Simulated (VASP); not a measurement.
Run report: TiC, core levels calculation (part 2 of 2)

The same run, continued: TiC (Fm-3m, 16 atoms in the cell); Kohn-Sham DFT of a periodic cell, PBEsol, VASP PAW PBE potentials, recommended, no spin polarisation (VASP 6.6.1); cutoff 300 eV, 6×6×6 k-mesh, methfessel-paxton of 0.1 eV. The structure derives from an entry of the Crystallography Open Database.

Geometry of the input (Å; fractional positions):
```
0.0000  4.3186  4.3186
4.3186  0.0000  4.3186
4.3186  4.3186  0.0000
C  0.2500  0.2500  0.2500
C  0.2500  0.2500  0.7500
C  0.2500  0.7500  0.2500
C  0.2500  0.7500  0.7500
C  0.7500  0.2500  0.2500
C  0.7500  0.2500  0.7500
C  0.7500  0.7500  0.2500
C  0.7500  0.7500  0.7500
Ti 0.0000  0.0000  0.0000
Ti 0.0000  -0.0000  0.5000
Ti 0.0000  0.5000  -0.0000
Ti 0.0000  0.5000  0.5000
Ti 0.5000  0.0000  -0.0000
Ti 0.5000  0.0000  0.5000
Ti 0.5000  0.5000  -0.0000
Ti 0.5000  0.5000  0.5000
```

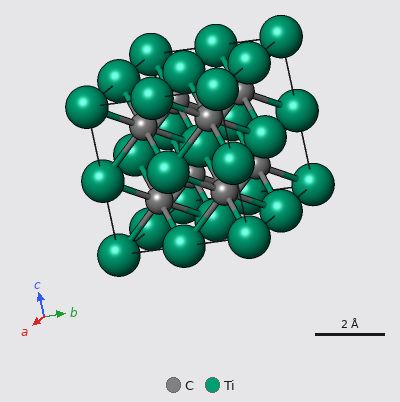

*The structure (ball-and-stick view of the cell of the calculation, seen slightly off an axis).*

## Parts of OUTCAR, continued
```
 k-point     2 :       0.1667    0.0000    0.0000
  band No.  band energies     occupation
      1     -46.9592      2.00000
      2     -46.9077      2.00000
      3     -46.9023      2.00000
      4     -46.9023      2.00000
      5     -46.8797      2.00000
      6     -46.8797      2.00000
      7     -46.6450      2.00000
      8     -46.6394      2.00000
      9     -23.6769      2.00000
     10     -23.5502      2.00000
     11     -23.5502      2.00000
     12     -23.5448      2.00000
     13     -23.5401      2.00000
     14     -23.5307      2.00000
     15     -23.5307      2.00000
     16     -23.2852      2.00000
     17     -23.2852      2.00000
     18     -23.2669      2.00000
     19     -23.2508      2.00000
     20     -23.2366      2.00000
     21     -23.2366      2.00000
     22     -23.2319      2.00000
     23     -23.2319      2.00000
     24     -23.1600      2.00000
     25     -23.1600      2.00000
     26     -23.1579      2.00000
     27     -23.0156      2.00000
     28     -22.9972      2.00000
     29     -22.9928      2.00000
     30     -22.9928      2.00000
     31     -22.9836      2.00000
     32     -22.9836      2.00000
     33      -3.6168      2.00000
     34      -2.0167      2.00000
     35      -0.6133      2.00000
     36      -0.6133      2.00000
     37      -0.1333      2.00000
     38       0.2316      2.00000
     39       0.4495      2.00000
     40       0.4495      2.00000
     41       3.4888      2.00000
     42       3.4888      2.00000
     43       3.6374      2.00000
     44       3.9512      2.00000
     45       5.4814      2.00000
     46       5.4841      2.00000
     47       5.4841      2.00000
     48       6.1489      2.00000
     49       6.2623      2.00000
     50       6.2623      2.00000
     51       6.5048      2.00000
     52       6.5048      2.00000
     53       6.6185      2.00000
     54       6.6846      2.00000
     55       6.6846      2.00000
     56       7.3442      2.00000
     57       7.4272      2.00000
     58       7.4272      2.00000
     59       8.6355      2.00000
     60       8.6355      2.00000
     61       9.0339      2.00000
     62       9.0604      2.00000
     63       9.4358      2.00122
     64       9.5372      2.04383
     65       9.5372      2.04383
     66       9.6550      1.67959
     67       9.6550      1.67958
     68      10.3784     -0.00000
     69      10.3784     -0.00000
     70      11.3084     -0.00000
     71      12.0790      0.00000
     72      12.0791      0.00000
     73      12.1312      0.00000
     74      12.1549      0.00000
     75      12.1560      0.00000
     76      12.2384      0.00000

 k-point     3 :       0.3333    0.0000    0.0000
  band No.  band energies     occupation
      1     -46.9477      2.00000
      2     -46.9178      2.00000
      3     -46.8975      2.00000
      4     -46.8975      2.00000
      5     -46.8845      2.00000
      6     -46.8845      2.00000
      7     -46.6446      2.00000
      8     -46.6413      2.00000
      9     -23.6270      2.00000
     10     -23.5450      2.00000
     11     -23.5080      2.00000
     12     -23.5080      2.00000
     13     -23.4862      2.00000
     14     -23.4862      2.00000
     15     -23.4655      2.00000
     16     -23.3155      2.00000
     17     -23.3155      2.00000
     18     -23.2892      2.00000
     19     -23.2718      2.00000
     20     -23.2718      2.00000
     21     -23.2441      2.00000
     22     -23.2232      2.00000
     23     -23.2232      2.00000
     24     -23.1813      2.00000
     25     -23.1805      2.00000
     26     -23.1805      2.00000
     27     -23.0657      2.00000
     28     -23.0408      2.00000
     29     -22.9969      2.00000
     30     -22.9969      2.00000
     31     -22.9926      2.00000
     32     -22.9926      2.00000
     33      -3.3981      2.00000
     34      -1.8457      2.00000
     35      -0.6932      2.00000
     36      -0.4214      2.00000
     37      -0.4214      2.00000
     38      -0.0573      2.00000
     39       0.1761      2.00000
     40       0.1761      2.00000
     41       3.9918      2.00000
     42       3.9918      2.00000
     43       4.2822      2.00000
     44       4.8702      2.00000
     45       5.3403      2.00000
     46       5.3403      2.00000
     47       5.5660      2.00000
     48       5.9020      2.00000
     49       6.3928      2.00000
     50       6.3928      2.00000
     51       6.5814      2.00000
     52       6.5814      2.00000
     53       6.7386      2.00000
     54       6.8938      2.00000
     55       6.8938      2.00000
     56       6.9746      2.00000
     57       7.0711      2.00000
     58       7.0711      2.00000
     59       8.0102      2.00000
     60       8.0134      2.00000
     61       8.0134      2.00000
     62       8.2837      2.00000
     63       8.5788      2.00000
     64       8.5788      2.00000
     65       9.8462     -0.05835
     66      10.1294     -0.00000
     67      10.1294     -0.00000
     68      10.6662     -0.00000
     69      10.6662     -0.00000
     70      11.4673     -0.00000
     71      11.5613     -0.00000
     72      11.5613     -0.00000
     73      11.7140      0.00000
     74      11.7140      0.00000
     75      11.8070      0.00000
     76      12.4427      0.00000

 k-point     4 :       0.5000    0.0000    0.0000
  band No.  band energies     occupation
      1     -46.9326      2.00000
      2     -46.9324      2.00000
      3     -46.8911      2.00000
      4     -46.8911      2.00000
      5     -46.8910      2.00000
      6     -46.8910      2.00000
      7     -46.6434      2.00000
      8     -46.6434      2.00000
      9     -23.5773      2.00000
     10     -23.5705      2.00000
     11     -23.4681      2.00000
     12     -23.4681      2.00000
     13     -23.4677      2.00000
     14     -23.4677      2.00000
     15     -23.3682      2.00000
     16     -23.3658      2.00000
     17     -23.3210      2.00000
     18     -23.3210      2.00000
     19     -23.3197      2.00000
     20     -23.3197      2.00000
     21     -23.2130      2.00000
     22     -23.2126      2.00000
     23     -23.2024      2.00000
     24     -23.2024      2.00000
     25     -23.2021      2.00000
     26     -23.2021      2.00000
     27     -23.0783      2.00000
     28     -23.0783      2.00000
     29     -22.9983      2.00000
     30     -22.9983      2.00000
     31     -22.9983      2.00000
     32     -22.9983      2.00000
     33      -3.2717      2.00000
     34      -1.6405      2.00000
     35      -1.1358      2.00000
     36      -0.1425      2.00000
     37      -0.1425      2.00000
     38      -0.1382      2.00000
     39      -0.1382      2.00000
     40      -0.1323      2.00000
     41       4.3911      2.00000
     42       4.3911      2.00000
     43       5.0678      2.00000
     44       5.1120      2.00000
     45       5.1120      2.00000
     46       5.1136      2.00000
     47       5.1728      2.00000
     48       6.5112      2.00000
     49       6.5201      2.00000
     50       6.5201      2.00000
     51       6.5309      2.00000
     52       6.5309      2.00000
     53       6.6291      2.00000
     54       6.6714      2.00000
     55       6.7781      2.00000
     56       6.7781      2.00000
     57       7.5345      2.00000
     58       7.5632      2.00000
     59       7.5832      2.00000
     60       7.5832      2.00000
     61       7.7003      2.00000
     62       7.7003      2.00000
     63       7.7338      2.00000
     64       7.7338      2.00000
     65      10.4742     -0.00000
     66      10.8261     -0.00000
     67      10.8261     -0.00000
     68      10.8360     -0.00000
     69      10.8746     -0.00000
     70      10.8746     -0.00000
     71      11.1542     -0.00000
     72      11.1542     -0.00000
     73      11.1596     -0.00000
     74      11.1596     -0.00000
     75      12.1329      0.00000
     76      12.2345      0.00000

 k-point     5 :       0.1667    0.1667    0.0000
  band No.  band energies     occupation
      1     -46.9578      2.00000
      2     -46.9041      2.00000
      3     -46.9041      2.00000
      4     -46.9041      2.00000
      5     -46.8827      2.00000
      6     -46.8779      2.00000
      7     -46.6451      2.00000
      8     -46.6397      2.00000
      9     -23.6695      2.00000
     10     -23.5452      2.00000
     11     -23.5382      2.00000
     12     -23.5382      2.00000
     13     -23.5325      2.00000
     14     -23.5325      2.00000
     15     -23.5244      2.00000
     16     -23.2831      2.00000
     17     -23.2831      2.00000
     18     -23.2775      2.00000
     19     -23.2486      2.00000
     20     -23.2475      2.00000
     21     -23.2390      2.00000
     22     -23.2390      2.00000
     23     -23.2204      2.00000
     24     -23.1712      2.00000
     25     -23.1712      2.00000
     26     -23.1497      2.00000
     27     -23.0132      2.00000
     28     -23.0003      2.00000
     29     -22.9990      2.00000
     30     -22.9990      2.00000
     31     -22.9859      2.00000
     32     -22.9859      2.00000
     33      -3.5885      2.00000
     34      -1.9994      2.00000
     35      -0.6563      2.00000
     36      -0.5447      2.00000
     37      -0.1119      2.00000
     38       0.3116      2.00000
     39       0.3116      2.00000
     40       0.3189      2.00000
     41       3.6238      2.00000
     42       3.6238      2.00000
     43       3.6543      2.00000
     44       3.9583      2.00000
     45       5.3436      2.00000
     46       5.5609      2.00000
     47       5.5609      2.00000
     48       6.1632      2.00000
     49       6.2651      2.00000
     50       6.2651      2.00000
     51       6.5726      2.00000
     52       6.5815      2.00000
     53       6.5815      2.00000
     54       6.6596      2.00000
     55       6.6602      2.00000
     56       7.2179      2.00000
     57       7.2179      2.00000
     58       7.8333      2.00000
     59       8.0758      2.00000
     60       8.5292      2.00000
     61       8.9793      2.00000
     62       8.9793      2.00000
     63       9.0290      2.00000
     64       9.5997      2.05025
     65       9.5997      2.05025
     66       9.8578     -0.04792
     67       9.9556     -0.00177
     68       9.9556     -0.00177
     69      11.1913     -0.00000
     70      11.5456     -0.00000
     71      11.5456     -0.00000
     72      12.0726      0.00000
     73      12.0827      0.00000
     74      12.1324      0.00000
     75      12.1391      0.00000
     76      12.1615      0.00000

 [... the levels of 10 k-points are left out ...]

 k-point    16 :      -0.3333    0.5000    0.1667
  band No.  band energies     occupation
      1     -46.9271      2.00000
      2     -46.9175      2.00000
      3     -46.9063      2.00000
      4     -46.9049      2.00000
      5     -46.8910      2.00000
      6     -46.8814      2.00000
      7     -46.6445      2.00000
      8     -46.6432      2.00000
      9     -23.5290      2.00000
     10     -23.4897      2.00000
     11     -23.4508      2.00000
     12     -23.4431      2.00000
     13     -23.4052      2.00000
     14     -23.4028      2.00000
     15     -23.3790      2.00000
     16     -23.3776      2.00000
     17     -23.3692      2.00000
     18     -23.3472      2.00000
     19     -23.3400      2.00000
     20     -23.3161      2.00000
     21     -23.2704      2.00000
     22     -23.2342      2.00000
     23     -23.2335      2.00000
     24     -23.2322      2.00000
     25     -23.2302      2.00000
     26     -23.1743      2.00000
     27     -23.0637      2.00000
     28     -23.0563      2.00000
     29     -23.0393      2.00000
     30     -23.0202      2.00000
     31     -23.0171      2.00000
     32     -23.0068      2.00000
     33      -3.2117      2.00000
     34      -1.2868      2.00000
     35      -1.0582      2.00000
     36      -0.7979      2.00000
     37      -0.4200      2.00000
     38       0.0005      2.00000
     39       0.0297      2.00000
     40       0.0512      2.00000
     41       4.4921      2.00000
     42       4.5456      2.00000
     43       4.8760      2.00000
     44       5.2668      2.00000
     45       5.3142      2.00000
     46       5.5463      2.00000
     47       5.7197      2.00000
     48       5.8653      2.00000
     49       6.0330      2.00000
     50       6.2392      2.00000
     51       6.2970      2.00000
     52       6.4259      2.00000
     53       6.5270      2.00000
     54       6.7845      2.00000
     55       6.8185      2.00000
     56       6.9589      2.00000
     57       7.1147      2.00000
     58       7.1250      2.00000
     59       7.1919      2.00000
     60       7.2399      2.00000
     61       7.7667      2.00000
     62       7.9330      2.00000
     63       8.0504      2.00000
     64       8.3047      2.00000
     65       9.8245     -0.07076
     66      10.0160     -0.00007
     67      10.8763     -0.00000
     68      10.9766     -0.00000
     69      11.7506      0.00000
     70      11.8285      0.00000
     71      11.8613      0.00000
     72      11.8763      0.00000
     73      11.9336      0.00000
     74      11.9711      0.00000
     75      12.0591      0.00000
     76      12.1260      0.00000
 [bands above 76 left out]

------------------------ aborting loop because EDIFF is reached ----------------------------------------

  FORCE on cell =-STRESS in cart. coord.  units (eV):
  Direction    XX          YY          ZZ          XY          YZ          ZX
  --------------------------------------------------------------------------------------
  -------------------------------------------------------------------------------------
  Total      -17.9897232    -17.9897232    -17.9897232      0.0000000     -0.0000000     -0.0000000
  in kB     -178.9271018   -178.9271018   -178.9271018      0.0000000     -0.0000000     -0.0000000
  external PRESSURE =    -178.9271018 kB  Pullay stress =       0.0000000 kB

 VOLUME and BASIS-vectors are now :
 -----------------------------------------------------------------------------
  energy-cutoff  :      300.00
  volume of cell :      161.09
      direct lattice vectors                 reciprocal lattice vectors
     0.000000000  4.318600000  4.318600000    -0.115778261  0.115778261  0.115778261
     4.318600000  0.000000000  4.318600000     0.115778261 -0.115778261  0.115778261
     4.318600000  4.318600000  0.000000000     0.115778261  0.115778261 -0.115778261

 POSITION                                       TOTAL-FORCE (eV/Angst)
 -----------------------------------------------------------------------------------
      2.15930      2.15930      2.15930         0.000000      0.000000     -0.000000
      4.31860      4.31860      2.15930         0.000000      0.000000     -0.000000
      4.31860      2.15930      4.31860         0.000000      0.000000     -0.000000
      6.47790      4.31860      4.31860         0.000000      0.000000     -0.000000
      2.15930      4.31860      4.31860         0.000000      0.000000     -0.000000
      4.31860      6.47790      4.31860         0.000000      0.000000     -0.000000
      4.31860      4.31860      6.47790         0.000000      0.000000     -0.000000
      6.47790      6.47790      6.47790         0.000000      0.000000     -0.000000
      0.00000      0.00000      0.00000         0.000000      0.000000     -0.000000
      2.15930      2.15930      0.00000         0.000000      0.000000      0.008501
      2.15930      0.00000      2.15930         0.000000      0.008501     -0.000000
      4.31860      2.15930      2.15930        -0.008501      0.000000     -0.000000
      0.00000      2.15930      2.15930         0.008501      0.000000     -0.000000
      2.15930      4.31860      2.15930         0.000000     -0.008501     -0.000000
      2.15930      2.15930      4.31860         0.000000      0.000000     -0.008501
      4.31860      4.31860      4.31860         0.000000      0.000000     -0.000000
 -----------------------------------------------------------------------------------
    total drift:                                0.000000      0.000000      0.000000

  FREE ENERGIE OF THE ION-ELECTRON SYSTEM (eV)
  ---------------------------------------------------
  free  energy   TOTEN  =      -215.4780327512 eV

  energy  without entropy=     -215.4763397231  energy(sigma->0) =     -215.47746841
```

## CONTCAR
```
TiC
   1.00000000000000
     0.0000000000000000    4.3186000000000000    4.3186000000000000
     4.3186000000000000    0.0000000000000000    4.3186000000000000
     4.3186000000000000    4.3186000000000000    0.0000000000000000
  C               C               Ti
     1     7     8
Direct
     0.2500000000000000    0.2500000000000000    0.2500000000000000
     0.2500000000000000    0.2500000000000000    0.7500000000000000
     0.2500000000000000    0.7500000000000000    0.2500000000000000
     0.2500000000000000    0.7500000000000000    0.7500000000000000
     0.7500000000000000    0.2500000000000000    0.2500000000000000
     0.7500000000000000    0.2500000000000000    0.7500000000000000
     0.7500000000000000    0.7500000000000000    0.2500000000000000
     0.7500000000000000    0.7500000000000000    0.7500000000000000
     0.0000000000000000    0.0000000000000000    0.0000000000000000
     0.0000000000000000    0.0000000000000000    0.5000000000000000
     0.0000000000000000    0.5000000000000000    0.0000000000000000
     0.0000000000000000    0.5000000000000000    0.5000000000000000
     0.5000000000000000    0.0000000000000000    0.0000000000000000
     0.5000000000000000    0.0000000000000000    0.5000000000000000
     0.5000000000000000    0.5000000000000000    0.0000000000000000
     0.5000000000000000    0.5000000000000000    0.5000000000000000

  0.00000000E+00  0.00000000E+00  0.00000000E+00
  0.00000000E+00  0.00000000E+00  0.00000000E+00
  0.00000000E+00  0.00000000E+00  0.00000000E+00
  0.00000000E+00  0.00000000E+00  0.00000000E+00
  0.00000000E+00  0.00000000E+00  0.00000000E+00
  0.00000000E+00  0.00000000E+00  0.00000000E+00
  0.00000000E+00  0.00000000E+00  0.00000000E+00
  0.00000000E+00  0.00000000E+00  0.00000000E+00
  0.00000000E+00  0.00000000E+00  0.00000000E+00
  0.00000000E+00  0.00000000E+00  0.00000000E+00
  0.00000000E+00  0.00000000E+00  0.00000000E+00
  0.00000000E+00  0.00000000E+00  0.00000000E+00
  0.00000000E+00  0.00000000E+00  0.00000000E+00
  0.00000000E+00  0.00000000E+00  0.00000000E+00
  0.00000000E+00  0.00000000E+00  0.00000000E+00
  0.00000000E+00  0.00000000E+00  0.00000000E+00
```

## Key numbers

| quantity | value |
| --- | --- |
| outcome | converged |
| space group (tolerance 0.01 Å) | Fm-3m (225) |
| electrons treated | 129 |
| free energy | −215.4780 eV |
| Fermi energy of the self-consistent step | 9.700 eV |
| gap on the k-point mesh | none (metallic) |
| pressure | −17.89 GPa |
| largest force (length of the vector) | 0.009 eV/Å |
| wall time | 18 s (CPU time 72 s) |
| peak memory | 0.24 GiB |

## Remarks

The cell is under a tension of 17.9 GPa at this level, so it is not at its volume of zero pressure.

Hardware: 4 MPI ranks of Intel Xeon 6975P-C (Granite Rapids). The host was shared with other jobs.

Checking the settings:

A setting needs another look in the VASP run above. ENCUT = 300 eV lies below the default cutoff (ENMAX) of the C potential. An incomplete basis shows most in the stress, where it acts as a false pressure (Pulay stress), and so also in a relaxed cell. The usual choice for stresses is about 1.3 times the largest ENMAX.

The run was repeated with this line in the INCAR, all else as before:

```
ENCUT = 520
```

|  | first run | second run |
| --- | --- | --- |
| pressure (GPa) | -17.89 | -6.30 |
| largest force on an atom (eV/Å) | 0.009 | 0.002 |

With the change the pressure rises by 11.59 GPa. As far as this setting goes, the second run's values are the better ones. The other settings and the input cell are as before, and weren't tested. The first pressure is no guide to how far the cell lies from equilibrium.

Both runs used VASP 6.6.1, the later one in a build with local bug fixes that don't change this comparison. The second took 236 s on one core of an Intel Xeon 6975P-C, on a shared host.

Launch command:

```sh
cat potpaw_PBE.64/C/POTCAR potpaw_PBE.64/C/POTCAR potpaw_PBE.64/Ti_sv/POTCAR > POTCAR
mpirun -np 4 vasp_std > vasp.out
```
